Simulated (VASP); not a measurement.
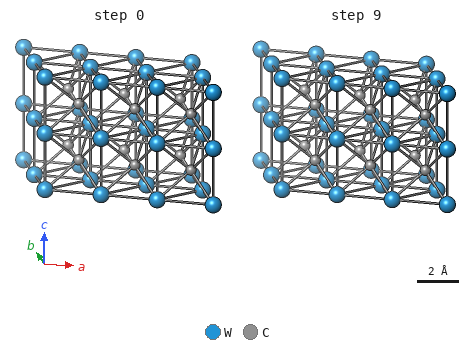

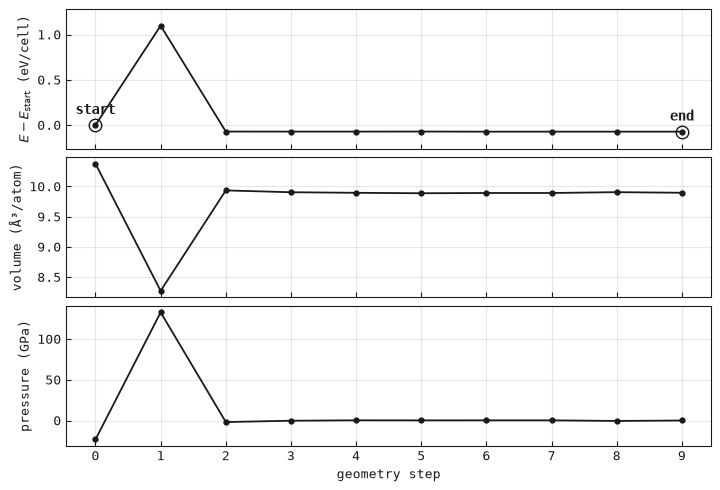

First and last geometry of a relaxation of solid WC (set up in P-6m2), with the history of the run. Style: ball-and-stick. Shown: the cell of the calculation, repeated 3 × 2 × 2 with one cell outlined, slightly off an axis.

The run lets cell and atoms move.

All numbers below come from Kohn-Sham DFT of a periodic cell, PBE, VASP PAW PBE potentials, recommended (VASP 6.6.1).

Input
```
PREC = Accurate
ENCUT = 200
EDIFF = 1E-7
ISMEAR = 0
SIGMA = 0.1
LREAL = False
LASPH = True
NELM = 100
ALGO = Fast
ISIF = 3
LWAVE = False
LCHARG = False
GGA = PE
IBRION = 2
NSW = 80
EDIFFG = -0.002
```

Launched with:
```bash
cat potpaw_PBE.64/W_sv/POTCAR potpaw_PBE.64/C/POTCAR > POTCAR
mpirun -np 1 vasp_std > vasp.out
```

**Did the run converge, and what did it change?**

It converged. The atoms keep their places relative to the cell (all moves are under 0.005 Å). The drawn cell changes as follows: a 2.906 → 2.856 Å (−1.7 %), b 2.907 → 2.856 Å (−1.7 %), c 2.837 → 2.802 Å (−1.2 %); the volume changes by −4.6 %. Near-neighbour distances that change, for instance: W–W 2.906 → 2.856 Å, W–W 2.837 → 2.802 Å, C–W 2.197 → 2.164 Å. The space group stays P-6m2 (No. 187). After 9 geometry steps the energy has fallen by 72.6 meV per cell of the calculation. All forces vanish by symmetry, so only the cell relaxes. Pressure: −23.28 GPa at the start and 0.01 GPa at the end. At step 1 the optimiser overshot: the energy rose above the start, and the next steps came back. It ran on 1 thread of Intel(R) Xeon(R) 6975P-C (Granite Rapids), with other jobs on the host.

Run time: the PBE cell relaxation behind this (2 atoms in its input) took 38 s on one MPI rank of Intel Xeon 6975P-C (Granite Rapids). The machine was shared with other jobs, which can slow a run.

A closer look at the VASP input:

There is a fault in the input of the VASP run above. ENCUT = 200 eV lies below the default cutoff (ENMAX) of the C potential. An incomplete basis shows most in the stress, where it acts as a false pressure (Pulay stress), and so also in a relaxed cell. The usual choice for stresses is about 1.3 times the largest ENMAX.

So the calculation was run again with this line in the INCAR, and nothing else changed:

```
ENCUT = 520
```

|  | first run | second run |
| --- | --- | --- |
| relaxed volume per atom (Å³) | 9.90 | 10.55 |
| relaxed length of the first cell vector (Å) | 2.856 | 2.924 |
| relaxed length of the third cell vector (Å) | 2.802 | 2.850 |

With the change the relaxed volume per atom grows by 0.65 Å³ (6.6 %). As far as this setting goes, the second run's values are the better ones. The other settings and the input cell are as before, and weren't tested. The table's cell vectors are those of the input file, which needn't be the axes named or drawn above.

Both runs used VASP 6.6.1, the later one in a build with local bug fixes that don't change this comparison. The second took 119 s on one core of an Intel Xeon 6975P-C, on a shared host.
